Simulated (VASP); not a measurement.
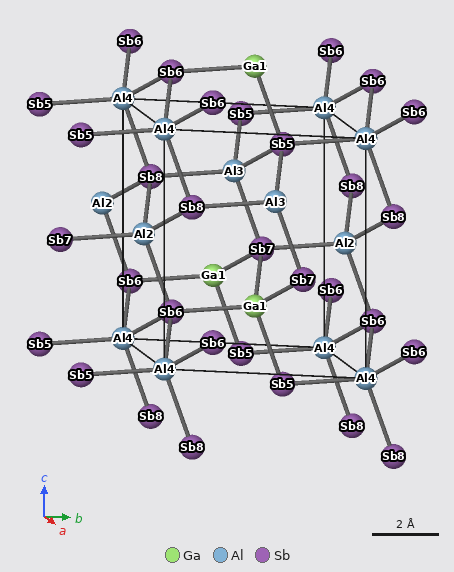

Starting structure of a crystal of Al3GaSb4 (a generated structure, set up in Cm). The picture is a ball-and-stick view of the cell of the calculation, seen slightly off an axis.

The run lets cell and atoms move.

Computed with VASP 6.6.1, Kohn-Sham DFT of a periodic cell, PBEsol, VASP PAW PBE potentials, recommended.

Input file:
```
PREC = Accurate
ENCUT = 200
EDIFF = 1E-6
ISMEAR = 0
SIGMA = 0.02
LREAL = False
LASPH = True
NELM = 80
ALGO = Fast
ISIF = 3
LWAVE = False
LCHARG = False
GGA = PS
IBRION = 2
NSW = 40
EDIFFG = -0.02
KPAR = 2
```

Command:
```bash
cat potpaw_PBE.64/Ga_d/POTCAR potpaw_PBE.64/Al/POTCAR potpaw_PBE.64/Sb/POTCAR > POTCAR
mpirun -np 2 vasp_std > vasp.out
```

The structure:
```
CELL_PARAMETERS angstrom
0.00000 -3.08654 -3.08654
3.08654 6.17308 -3.08654
6.17308 -3.08654 3.08654
ATOMIC_POSITIONS crystal
Ga 0.75000 0.50000 0.25000
Al 0.50000 0.00000 0.50000
Al 0.25000 0.50000 0.75000
Al 0.00000 0.00000 0.00000
Sb 0.81250 0.62500 0.93750
Sb 0.56250 0.12500 0.18750
Sb 0.31250 0.62500 0.43750
Sb 0.06250 0.12500 0.68750
```

Q: What does the optimiser find from here?

A: The atom that moves furthest relative to the cell is Sb7 (0.017 Å along [−1 −2 −3]). By element the largest moves are Sb 0.017 Å, Al 0.005 Å, Ga 0.002 Å. Cell: a 4.365 → 4.263 Å (−2.3 %), b 7.560 → 7.381 Å (−2.4 %), c 7.560 → 7.382 Å (−2.4 %). Volume −6.9 %. Among the contacts that change: Ga1–Sb6 2.673 → 2.592 Å, Ga1–Sb5 2.673 → 2.596 Å, Al2–Sb6 2.673 → 2.612 Å, Al2–Sb7 2.673 → 2.616 Å. The space group stays Cm (No. 8). The energy falls by 39.7 meV per atom in 7 geometry steps. Largest force component: 0.14 eV/Å at the start, 0.012 eV/Å at the end. Pressure: −5.89 GPa at the start and −0.06 GPa at the end. At step 1 the optimiser overshot: the energy rose above the start, and later steps came back.

Step by step:

| step | E − E(0), meV/atom | largest force component, eV/Å | pressure, GPa | volume, Å³/atom |
| --- | --- | --- | --- | --- |
| 0 | 0.00 | 0.1407 | -5.89 | 29.405 |
| 1 | 21.09 | 0.1248 | 8.82 | 25.038 |
| 2 | -39.36 | 0.1447 | -0.13 | 27.392 |
| 3 | -39.38 | 0.1449 | 0.06 | 27.349 |
| 4 | -39.61 | 0.0747 | 0.02 | 27.348 |
| 5 | -39.71 | 0.0473 | 0.02 | 27.348 |
| 6 | -39.74 | 0.0219 | -0.04 | 27.362 |
| 7 | -39.74 | 0.0122 | -0.06 | 27.370 |

The end point in the same view:

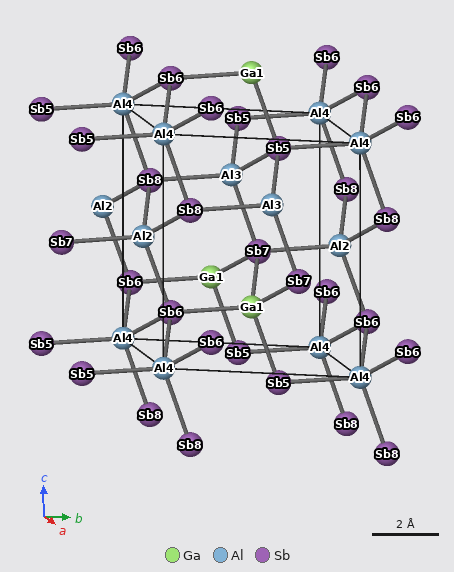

Time and hardware: the PBEsol cell relaxation behind this (8 atoms in its input) took 4.1 min on 2 MPI ranks of Intel Xeon Platinum 8488C (Sapphire Rapids). The host was shared with other jobs, which can slow a run.

Follow-up:

There is a fault in the input of the VASP run above. ENCUT = 200 eV lies below the default cutoff (ENMAX) of the Ga_d potential. An incomplete basis shows most in the stress, where it acts as a false pressure (Pulay stress), and so also in a relaxed cell. The usual choice for stresses is about 1.3 times the largest ENMAX.

So the calculation was run again with this line in the INCAR, all else as before:

```
ENCUT = 380
```

|  | first run | second run |
| --- | --- | --- |
| relaxed volume per atom (Å³) | 27.37 | 29.13 |
| relaxed length of the first cell vector (Å) | 4.263 | 4.352 |
| relaxed length of the second cell vector (Å) | 7.381 | 7.537 |
| relaxed length of the third cell vector (Å) | 7.382 | 7.536 |
| gap on the k mesh (eV) | 0.80 | 0.73 |

With the change the relaxed volume per atom grows by 1.76 Å³ (6.4 %) and the gap falls by 0.07 eV. As far as this setting goes, the second run's values are the better ones. The other settings and the input cell are as before, and weren't tested.

Both runs used VASP 6.6.1, the later one in a build with local bug fixes that don't change this comparison. The second took 14 min on one core of an Intel Xeon Platinum 8259CL, on a shared host.
